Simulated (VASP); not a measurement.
# Rh: a changed input and its effect

System: Rh (interface cell, 12 atoms in the cell).
Method of run 1: Kohn-Sham DFT of a periodic cell, PBE, VASP PAW PBE potentials, recommended, no spin polarisation (VASP 6.6.1).

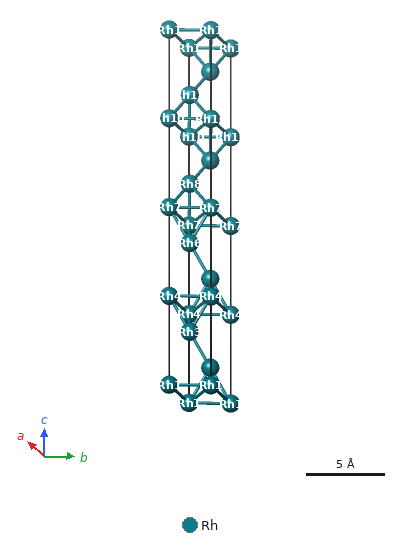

Fig. 1: The structure as given in the input (ball-and-stick view of the cell of the calculation, seen at an oblique angle; atoms are numbered from 1 in the order of the input). An atom can appear more than once, as a periodic image. Near neighbours in the periodic cell (some may lie outside the picture): Rh has 12 Rh at 2.70 to 2.71 Å.

## INCAR, run 1
```
SYSTEM = Rh
PREC = Accurate
ENCUT = 520
EDIFF = 1E-6
ISMEAR = 1
SIGMA = 0.1
LREAL = .False.
LASPH = .True.
NELM = 60
ALGO = Normal
ISIF = 2
LWAVE = .False.
LCHARG = .False.
GGA = PE
KPAR = 4
```

## KPOINTS, run 1
```
regular mesh
0
Gamma
  20 20 3
  0 0 0
```

## POSCAR, run 1
```
Rh                                      
1.0
    2.7076391100      0.0000000000      0.0000000000
   -1.3538195600      2.3448842800      0.0000000000
    0.0000000000      0.0000000000     26.5491681575
  Rh            
    12
Direct
     0.0000000000000000    1.0000000000000000    0.0000000000000000
     0.3333330000000032    0.6666669999999968    0.0835563612617255
     0.6666669999999968    0.3333330000000032    0.1665940551079159
     1.0000000000000000    0.0000000000000000    0.2500000400000033
     0.3333330000000032    0.6666669999999968    0.3334060148920827
     0.6666669999999968    0.3333330000000032    0.4164437187382740
     1.0000000000000000    0.0000000000000000    0.5000000799999995
     0.6666669999999968    0.3333330000000032    0.5835564312617313
     0.3333330000000032    0.6666669999999968    0.6665941351079155
     1.0000000000000000    0.0000000000000000    0.7500001100000020
     0.6666669999999968    0.3333330000000032    0.8334060948920822
     0.3333330000000032    0.6666669999999968    0.9164437987382735
```

Command:
```bash
cat potpaw_PBE.64/Rh_pv/POTCAR > POTCAR
mpirun -np 4 vasp_std > vasp.out
```

Hardware: 4 threads of Intel Xeon @ 2.90GHz (Ice Lake), 64 GiB of memory available, shared host.

## OSZICAR and lines of OUTCAR (run 1)
```
N       E                     dE             d eps       ncg     rms          rms(c)
DAV:   1     0.258728838516E+04    0.25873E+04   -0.10845E+05 19640   0.194E+03
DAV:   2     0.295254889422E+02   -0.25578E+04   -0.24878E+04 19600   0.629E+02
DAV:   3    -0.898153008969E+02   -0.11934E+03   -0.10792E+03 20348   0.136E+02
DAV:   4    -0.929777171744E+02   -0.31624E+01   -0.29836E+01 19924   0.200E+01
DAV:   5    -0.930476653467E+02   -0.69948E-01   -0.66222E-01 21208   0.244E+00    0.333E+01
DAV:   6    -0.873325054108E+02    0.57152E+01   -0.20243E+01 19380   0.200E+01    0.120E+01
DAV:   7    -0.100687327751E+03   -0.13355E+02   -0.22128E+01 21644   0.375E+01    0.358E+01
DAV:   8    -0.872776954416E+02    0.13410E+02   -0.64648E+00 22156   0.180E+01    0.694E+00
DAV:   9    -0.885599031341E+02   -0.12822E+01   -0.56492E+00 19888   0.161E+01    0.132E+01
DAV:  10    -0.870805083129E+02    0.14794E+01   -0.21207E+00 19724   0.804E+00    0.274E+00
DAV:  11    -0.870462229284E+02    0.34285E-01   -0.16518E-01 19592   0.270E+00    0.143E+00
DAV:  12    -0.870334880388E+02    0.12735E-01   -0.32278E-02 19724   0.156E+00    0.778E-01
DAV:  13    -0.870302264436E+02    0.32616E-02   -0.50504E-03 20156   0.496E-01    0.403E-01
DAV:  14    -0.870293125559E+02    0.91389E-03   -0.14961E-03 23324   0.263E-01    0.145E-01
DAV:  15    -0.870291940738E+02    0.11848E-03   -0.39613E-04 21568   0.145E-01    0.214E-02
DAV:  16    -0.870291952592E+02   -0.11854E-05   -0.45561E-05 19656   0.388E-02    0.111E-02
DAV:  17    -0.870291945064E+02    0.75280E-06   -0.18560E-06 10364   0.959E-03
   1 F= -.87029195E+02 E0= -.87028602E+02  d E =-.177666E-02
[... from OUTCAR:]
  free energy    TOTEN  =       -87.02919451 eV
  energy without entropy =      -87.02741785  energy(sigma->0) =      -87.02860229
 E-fermi :  11.5231     XC(G=0): -13.8933
  free  energy   TOTEN  =       -87.0291945064 eV
  energy  without entropy=      -87.0274178510  energy(sigma->0) =      -87.02860229
```

For run 2 the input was changed thus:
```diff
-ISMEAR = 1
-SIGMA = 0.1
+ISMEAR = 0
+SIGMA = 0.6
```

How does run 2 compare with run 1?

The energy of run 2 (smearing taken to zero) is 1.4 meV per atom higher, which measures how much it depends on this numerical setting. The largest force goes from 0.009 to 0.082 eV/Å. The number of SCF iterations is the same.

## OSZICAR and lines of OUTCAR (run 2)
```
N       E                     dE             d eps       ncg     rms          rms(c)
DAV:   1     0.258700561894E+04    0.25870E+04   -0.10845E+05 19640   0.194E+03
DAV:   2     0.282535155437E+02   -0.25588E+04   -0.24880E+04 19600   0.629E+02
DAV:   3    -0.911848746409E+02   -0.11944E+03   -0.10858E+03 20348   0.137E+02
DAV:   4    -0.943527625057E+02   -0.31679E+01   -0.29805E+01 19924   0.200E+01
DAV:   5    -0.944231597272E+02   -0.70397E-01   -0.68775E-01 21208   0.245E+00    0.339E+01
DAV:   6    -0.888586004749E+02    0.55646E+01   -0.19440E+01 19344   0.195E+01    0.125E+01
DAV:   7    -0.974614818915E+02   -0.86029E+01   -0.17155E+01 21428   0.308E+01    0.303E+01
DAV:   8    -0.886286561569E+02    0.88328E+01   -0.77972E+00 21840   0.163E+01    0.465E+00
DAV:   9    -0.892495402081E+02   -0.62088E+00   -0.20726E+00 19784   0.110E+01    0.815E+00
DAV:  10    -0.886092874472E+02    0.64025E+00   -0.91018E-01 19612   0.603E+00    0.139E+00
DAV:  11    -0.886080606995E+02    0.12267E-02   -0.95331E-02 19744   0.224E+00    0.114E+00
DAV:  12    -0.885957789726E+02    0.12282E-01   -0.28497E-02 19716   0.144E+00    0.211E-01
DAV:  13    -0.885957596448E+02    0.19328E-04   -0.20704E-03 19520   0.216E-01    0.147E-01
DAV:  14    -0.885956677654E+02    0.91879E-04   -0.40613E-04 20008   0.161E-01    0.792E-02
DAV:  15    -0.885956068265E+02    0.60939E-04   -0.10226E-04 20456   0.800E-02    0.165E-02
DAV:  16    -0.885956106201E+02   -0.37937E-05   -0.11221E-05 19472   0.160E-02    0.577E-03
DAV:  17    -0.885956096852E+02    0.93499E-06   -0.38779E-07  9872   0.360E-03
   1 F= -.88595610E+02 E0= -.87012038E+02  d E =-.316714E+01
[... from OUTCAR:]
  free energy    TOTEN  =       -88.59560969 eV
  energy without entropy =      -85.42846698  energy(sigma->0) =      -87.01203833
 E-fermi :  11.4967     XC(G=0): -13.8908
  free  energy   TOTEN  =       -88.5956096852 eV
  energy  without entropy=      -85.4284669813  energy(sigma->0) =      -87.01203833
```

## The two runs side by side

```tsv
quantity	run 1	run 2
outcome	converged	converged
free energy per atom (eV)	−7.2524	−7.3830
energy per atom, smearing taken to zero (eV)	−7.2524	−7.2510
gap on the mesh (eV)	0.00	0.00
largest force (eV/Å)	0.009	0.082
SCF iterations	17	17
irreducible k-points	88	88
plane waves at Γ	4593	4593
```

Cost: of two timed runs behind this (PBE single point; inputs of 12 atoms), the shorter took 7.5 min of wall time and the longer 7.8 min, on 4 MPI ranks of Intel Xeon Platinum 8375C (Ice Lake). The machines were shared with other jobs, which can slow a run.

Follow-up:

There is a warning in the output of one of the VASP runs behind these results (Rh, PBE, 20×20×3 mesh):

```
Your highest band is occupied at some k-points! Unless you are
performing a calculation for an insulator or semiconductor, without
unoccupied bands, you have included TOO FEW BANDS!! Please increase
the parameter NBANDS in file INCAR to ensure that the highest band
is unoccupied at all k-points. It is always recommended to include
a few unoccupied bands to accelerate the convergence of
molecular-dynamics runs (even for insulators or semiconductors),
since the presence of unoccupied bands improves wavefunction
prediction and helps to suppress 'band-crossings'.
```

With 108 bands the highest one wasn't always empty. A run without an empty band can't tell whether further states should be occupied, and if they should, its results are off.

The run was repeated with this line in the INCAR, all else as before:

```
NBANDS = 152
```

The warning no longer appears.

|  | first run | second run |
| --- | --- | --- |
| energy per atom, σ → 0 (eV) | -7.2510 | -7.2510 |
| largest force on an atom (eV/Å) | 0.082 | 0.082 |

Here the values hardly move, which could only be known by checking.

Both runs used VASP 6.6.1, the later one in a build with local bug fixes. The second took 30 min on one core of an Intel Xeon 6975P-C, on a shared host.
